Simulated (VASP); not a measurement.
## GaSi2P: potential calculation (part 2 of 2)

Continued. System: GaSi2P (interface cell, 16 atoms in the cell). Method: Kohn-Sham DFT of a periodic cell, LDA, VASP PAW LDA potentials, recommended, no spin polarisation (VASP 6.6.1); cutoff 220 eV, 3×2×1 k-mesh, Gaussian smearing of 0.05 eV. 

Geometry of the input (Å; fractional positions):
```
3.8521  0.0000  0.0000
0.0000  5.4477  0.0000
0.0000  0.0000  14.8324
Ga 0.0000  0.9903  0.9983
Ga 0.5000  0.4769  0.1247
Ga 0.0000  0.9769  0.2511
Ga 0.5000  0.4903  0.3776
P  0.0000  0.2333  0.1267
P  0.5000  0.7401  0.0014
P  0.0000  0.2401  0.3744
P  0.5000  0.7333  0.2491
Si 0.0000  0.0088  0.4997
Si 0.5000  0.5151  0.6274
Si 0.0000  0.2706  0.6231
Si 0.5000  0.7649  0.5008
Si 0.0000  0.0151  0.7483
Si 0.5000  0.5088  0.8761
Si 0.0000  0.2649  0.8750
Si 0.5000  0.7706  0.7527
```

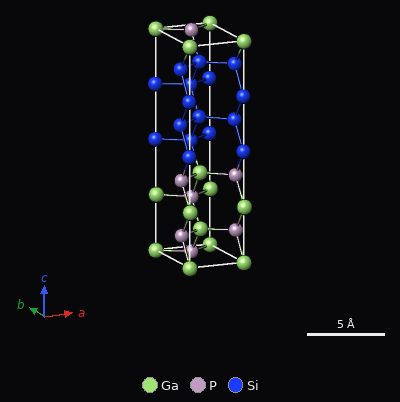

*The input geometry (ball-and-stick view of the cell of the calculation, seen slightly off an axis). An atom can appear more than once, as a periodic image.*

### Parts of OUTCAR, continued
```
 k-point     1 :       0.0000    0.0000    0.0000
  band No.  band energies     occupation
      1      -9.7651      2.00000
      2      -9.7197      2.00000
      3      -9.7131      2.00000
      4      -9.6694      2.00000
      5      -9.6615      2.00000
      6      -9.6160      2.00000
      7      -9.6015      2.00000
      8      -9.5928      2.00000
      9      -9.5785      2.00000
     10      -9.5577      2.00000
     11      -9.5445      2.00000
     12      -9.5383      2.00000
     13      -9.4915      2.00000
     14      -9.4881      2.00000
     15      -9.4850      2.00000
     16      -9.4805      2.00000
     17      -9.4303      2.00000
     18      -9.4260      2.00000
     19      -9.4098      2.00000
     20      -9.4080      2.00000
     21      -7.2767      2.00000
     22      -6.6748      2.00000
     23      -6.2013      2.00000
     24      -5.1704      2.00000
     25      -4.7728      2.00000
     26      -4.1810      2.00000
     27      -3.0624      2.00000
     28      -2.4097      2.00000
     29      -2.0856      2.00000
     30      -1.6187      2.00000
     31      -1.5634      2.00000
     32      -0.1894      2.00000
     33      -0.0682      2.00000
     34       1.2339      2.00000
     35       1.2978      2.00000
     36       1.6151      2.00000
     37       1.6835      2.00000
     38       2.4372      2.00000
     39       2.5331      2.00000
     40       2.8551      2.00000
     41       2.8896      2.00000
     42       2.9836      2.00000
     43       3.3562      2.00000
     44       3.8870      2.00000
     45       3.9536      2.00000
     46       4.0559      2.00000
     47       4.1750      2.00000
     48       5.0678      2.00000
     49       5.2442      2.00000
     50       5.5085      2.00000
     51       5.5152      2.00000
     52       5.8396      2.00000
     53       6.2131      0.00000
     54       6.8008      0.00000
     55       6.9278      0.00000
     56       7.0228      0.00000
     57       7.8238      0.00000
     58       8.1089      0.00000
     59       8.2246      0.00000
     60       8.2730      0.00000
     61       8.2858      0.00000
     62       8.4591      0.00000
     63       8.6631      0.00000
     64       8.7690      0.00000

 k-point     2 :       0.3333    0.0000    0.0000
  band No.  band energies     occupation
      1      -9.7668      2.00000
      2      -9.7617      2.00000
      3      -9.6899      2.00000
      4      -9.6739      2.00000
      5      -9.6354      2.00000
      6      -9.6267      2.00000
      7      -9.5999      2.00000
      8      -9.5988      2.00000
      9      -9.5755      2.00000
     10      -9.5707      2.00000
     11      -9.5297      2.00000
     12      -9.5251      2.00000
     13      -9.5004      2.00000
     14      -9.4949      2.00000
     15      -9.4612      2.00000
     16      -9.4602      2.00000
     17      -9.4281      2.00000
     18      -9.4259      2.00000
     19      -9.4246      2.00000
     20      -9.4197      2.00000
     21      -6.3925      2.00000
     22      -5.8855      2.00000
     23      -5.3266      2.00000
     24      -4.5777      2.00000
     25      -4.5163      2.00000
     26      -3.6730      2.00000
     27      -2.8620      2.00000
     28      -2.5610      2.00000
     29      -1.8096      2.00000
     30      -1.4709      2.00000
     31      -1.2512      2.00000
     32      -1.0542      2.00000
     33      -0.8213      2.00000
     34       0.9489      2.00000
     35       0.9777      2.00000
     36       1.1670      2.00000
     37       1.4481      2.00000
     38       1.4718      2.00000
     39       1.6956      2.00000
     40       1.9282      2.00000
     41       1.9554      2.00000
     42       2.2688      2.00000
     43       2.2759      2.00000
     44       2.5860      2.00000
     45       2.6338      2.00000
     46       2.9648      2.00000
     47       3.1283      2.00000
     48       3.1845      2.00000
     49       3.2717      2.00000
     50       3.4120      2.00000
     51       4.0489      2.00000
     52       5.3062      2.00000
     53       6.7289      0.00000
     54       6.7679      0.00000
     55       7.0688      0.00000
     56       7.1674      0.00000
     57       7.3914      0.00000
     58       7.4903      0.00000
     59       7.7470      0.00000
     60       8.4777      0.00000
     61       8.5211      0.00000
     62       9.0990      0.00000
     63       9.2771      0.00000
     64       9.6072      0.00000

 k-point     3 :       0.0000    0.5000    0.0000
  band No.  band energies     occupation
      1      -9.7436      2.00000
      2      -9.7435      2.00000
      3      -9.6943      2.00000
      4      -9.6941      2.00000
      5      -9.6502      2.00000
      6      -9.6499      2.00000
      7      -9.5925      2.00000
      8      -9.5923      2.00000
      9      -9.5721      2.00000
     10      -9.5718      2.00000
     11      -9.5514      2.00000
     12      -9.5507      2.00000
     13      -9.4954      2.00000
     14      -9.4946      2.00000
     15      -9.4914      2.00000
     16      -9.4907      2.00000
     17      -9.4226      2.00000
     18      -9.4219      2.00000
     19      -9.4133      2.00000
     20      -9.4126      2.00000
     21      -6.3676      2.00000
     22      -6.3662      2.00000
     23      -5.7586      2.00000
     24      -5.7583      2.00000
     25      -5.0145      2.00000
     26      -5.0140      2.00000
     27      -4.1818      2.00000
     28      -4.1813      2.00000
     29      -1.5274      2.00000
     30      -1.5272      2.00000
     31       0.1758      2.00000
     32       0.1758      2.00000
     33       0.2739      2.00000
     34       0.2739      2.00000
     35       1.8313      2.00000
     36       1.8315      2.00000
     37       3.3171      2.00000
     38       3.3172      2.00000
     39       3.3603      2.00000
     40       3.3618      2.00000
     41       3.5366      2.00000
     42       3.5367      2.00000
     43       3.7569      2.00000
     44       3.7575      2.00000
     45       3.8860      2.00000
     46       3.8865      2.00000
     47       4.1631      2.00000
     48       4.1635      2.00000
     49       4.3079      2.00000
     50       4.3083      2.00000
     51       4.3877      2.00000
     52       4.3885      2.00000
     53       6.8050      0.00000
     54       6.8054      0.00000
     55       7.0146      0.00000
     56       7.0148      0.00000
     57       7.8262      0.00000
     58       7.8263      0.00000
     59       8.0039      0.00000
     60       8.0043      0.00000
     61       8.7204      0.00000
     62       8.7327      0.00000
     63       9.1563      0.00000
     64       9.1980      0.00000

 k-point     4 :       0.3333    0.5000    0.0000
  band No.  band energies     occupation
      1      -9.7437      2.00000
      2      -9.7436      2.00000
      3      -9.6837      2.00000
      4      -9.6834      2.00000
      5      -9.6425      2.00000
      6      -9.6423      2.00000
      7      -9.5845      2.00000
      8      -9.5843      2.00000
      9      -9.5756      2.00000
     10      -9.5754      2.00000
     11      -9.5382      2.00000
     12      -9.5375      2.00000
     13      -9.5014      2.00000
     14      -9.5007      2.00000
     15      -9.4613      2.00000
     16      -9.4606      2.00000
     17      -9.4207      2.00000
     18      -9.4200      2.00000
     19      -9.4148      2.00000
     20      -9.4140      2.00000
     21      -5.7145      2.00000
     22      -5.7130      2.00000
     23      -5.0737      2.00000
     24      -5.0734      2.00000
     25      -4.2014      2.00000
     26      -4.2010      2.00000
     27      -3.2794      2.00000
     28      -3.2789      2.00000
     29      -1.3185      2.00000
     30      -1.3182      2.00000
     31      -0.8169      2.00000
     32      -0.8168      2.00000
     33      -0.5372      2.00000
     34      -0.5370      2.00000
     35      -0.4820      2.00000
     36      -0.4818      2.00000
     37       1.4294      2.00000
     38       1.4301      2.00000
     39       1.7228      2.00000
     40       1.7233      2.00000
     41       1.8142      2.00000
     42       1.8144      2.00000
     43       2.7564      2.00000
     44       2.7565      2.00000
     45       3.6414      2.00000
     46       3.6419      2.00000
     47       3.8915      2.00000
     48       3.8918      2.00000
     49       4.0524      2.00000
     50       4.0530      2.00000
     51       4.6394      2.00000
     52       4.6395      2.00000
     53       7.8402      0.00000
     54       7.8407      0.00000
     55       8.1028      0.00000
     56       8.1029      0.00000
     57       8.1599      0.00000
     58       8.1602      0.00000
     59       8.9741      0.00000
     60       8.9856      0.00000
     61       9.1824      0.00000
     62       9.2061      0.00000
     63       9.3055      0.00000
     64       9.3229      0.00000

------------------------ aborting loop because EDIFF is reached ----------------------------------------

  FORCE on cell =-STRESS in cart. coord.  units (eV):
  Direction    XX          YY          ZZ          XY          YZ          ZX
  --------------------------------------------------------------------------------------
  -------------------------------------------------------------------------------------
  Total      -14.5167698    -18.3502887     -5.1994148      0.0000000     -0.0015477      0.0000000
  in kB      -74.7245575    -94.4574602    -26.7638034      0.0000000     -0.0079666      0.0000000
  external PRESSURE =     -65.3152737 kB  Pullay stress =       0.0000000 kB

 VOLUME and BASIS-vectors are now :
 -----------------------------------------------------------------------------
  energy-cutoff  :      220.00
  volume of cell :      311.26
      direct lattice vectors                 reciprocal lattice vectors
     3.852079930  0.000000000  0.000000000     0.259600013  0.000000000  0.000000000
     0.000000000  5.447663680  0.000000000     0.000000000  0.183564930  0.000000000
     0.000000000  0.000000000 14.832407298     0.000000000  0.000000000  0.067419939

 POSITION                                       TOTAL-FORCE (eV/Angst)
 -----------------------------------------------------------------------------------
      0.00000      5.39490     14.80654         0.000000      0.010335     -0.002697
      1.92604      2.59821      1.84969         0.000000      0.002742      0.007691
      0.00000      5.32191      3.72491         0.000000      0.003303     -0.007878
      1.92604      2.67084      5.60027         0.000000      0.011472      0.000335
      0.00000      1.27070      1.87977         0.000000     -0.009353     -0.001281
      1.92604      4.03181      0.02067         0.000000     -0.013420      0.004107
      0.00000      1.30810      5.55351         0.000000     -0.013574     -0.005015
      1.92604      3.99459      3.69494         0.000000     -0.010286     -0.001027
      0.00000      0.04805      7.41118         0.000000     -0.001941      0.008679
      1.92604      2.80616      9.30607         0.000000      0.007113     -0.003547
      0.00000      1.47412      9.24174         0.000000      0.006122     -0.002826
      1.92604      4.16681      7.42751         0.000000     -0.001961     -0.005914
      0.00000      0.08239     11.09972         0.000000      0.006502      0.005919
      1.92604      2.77200     12.99491         0.000000     -0.002535     -0.006679
      0.00000      1.44282     12.97866         0.000000     -0.001293      0.006396
      1.92604      4.19788     11.16410         0.000000      0.006774      0.003737
 -----------------------------------------------------------------------------------
    total drift:                               -0.000000     -0.000736      0.000777

  FREE ENERGIE OF THE ION-ELECTRON SYSTEM (eV)
  ---------------------------------------------------
  free  energy   TOTEN  =       -87.1924621238 eV

  energy  without entropy=      -87.1924621156  energy(sigma->0) =      -87.19246212
```

### CONTCAR
```
GaSi2P
   1.00000000000000
     3.8520799297999999    0.0000000000000000    0.0000000000000000
     0.0000000000000000    5.4476636799999998    0.0000000000000000
     0.0000000000000000    0.0000000000000000   14.8324072982999997
  Ga              P               Si
     4     4     8
Direct
     0.0000000000000000    0.9903144683586902    0.9982561692143079
     0.5000000000000000    0.4769394443357342    0.1247060080226632
     0.0000000000000000    0.9769165371896307    0.2511334155769234
     0.5000000000000000    0.4902720737976907    0.3775695933656351
     0.0000000000000000    0.2332563341601457    0.1267336439546654
     0.5000000000000000    0.7400996173880685    0.0013936841337667
     0.0000000000000000    0.2401207740762743    0.3744170124824535
     0.5000000000000000    0.7332669887671202    0.2491123608010639
     0.0000000000000000    0.0088205358566498    0.4996611855366737
     0.5000000000000000    0.5151131035326841    0.6274147861959847
     0.0000000000000000    0.2705971997864083    0.6230773294964322
     0.5000000000000000    0.7648803409837939    0.5007619430382562
     0.0000000000000000    0.0151246929260651    0.7483422143177592
     0.5000000000000000    0.5088422279078060    0.8761161774401174
     0.0000000000000000    0.2648517870563794    0.8750204966938782
     0.5000000000000000    0.7705838738768591    0.7526829461294113

  0.00000000E+00  0.00000000E+00  0.00000000E+00
  0.00000000E+00  0.00000000E+00  0.00000000E+00
  0.00000000E+00  0.00000000E+00  0.00000000E+00
  0.00000000E+00  0.00000000E+00  0.00000000E+00
  0.00000000E+00  0.00000000E+00  0.00000000E+00
  0.00000000E+00  0.00000000E+00  0.00000000E+00
  0.00000000E+00  0.00000000E+00  0.00000000E+00
  0.00000000E+00  0.00000000E+00  0.00000000E+00
  0.00000000E+00  0.00000000E+00  0.00000000E+00
  0.00000000E+00  0.00000000E+00  0.00000000E+00
  0.00000000E+00  0.00000000E+00  0.00000000E+00
  0.00000000E+00  0.00000000E+00  0.00000000E+00
  0.00000000E+00  0.00000000E+00  0.00000000E+00
  0.00000000E+00  0.00000000E+00  0.00000000E+00
  0.00000000E+00  0.00000000E+00  0.00000000E+00
  0.00000000E+00  0.00000000E+00  0.00000000E+00
```

### Key numbers

| quantity | value |
| --- | --- |
| outcome | converged |
| electrons treated | 104 |
| free energy | −87.1925 eV |
| gap on the k-point mesh | 0.37 eV |
| largest force (length of the vector) | 0.014 eV/Å |
| hardware | 8 threads of Intel Xeon (Emerald Rapids), 360 GiB of memory available, shared host |
| wall time | 5.5 s (CPU time 38 s) |
| peak memory | 0.14 GiB |

A closer look at the VASP input:

A setting needs another look in the VASP run above. ENCUT = 220 eV lies below the default cutoff (ENMAX) of the Ga_d potential. An incomplete basis shows most in the stress, where it acts as a false pressure (Pulay stress), and so also in a relaxed cell. The usual choice for stresses is about 1.3 times the largest ENMAX.

The run was repeated with this line in the INCAR, and nothing else changed:

```
ENCUT = 380
```

|  | first run | second run |
| --- | --- | --- |
| pressure (GPa) | -6.53 | 1.33 |
| gap on the k mesh (eV) | 0.37 | 0.37 |
| largest force on an atom (eV/Å) | 0.014 | 0.043 |

With the change the pressure rises by 7.86 GPa. As far as this setting goes, the second run's values are the better ones. The other settings and the input cell are as before, and weren't tested.

Both runs used VASP 6.6.1, the later one in a build with local bug fixes that don't change this comparison. The second took 50 s on one core of an Intel Xeon 6975P-C, on a shared host.

The run was launched with:

```sh
cat potpaw_LDA.64/Ga_d/POTCAR potpaw_LDA.64/P/POTCAR potpaw_LDA.64/Si/POTCAR > POTCAR
mpirun -np 8 vasp_std > vasp.out
```
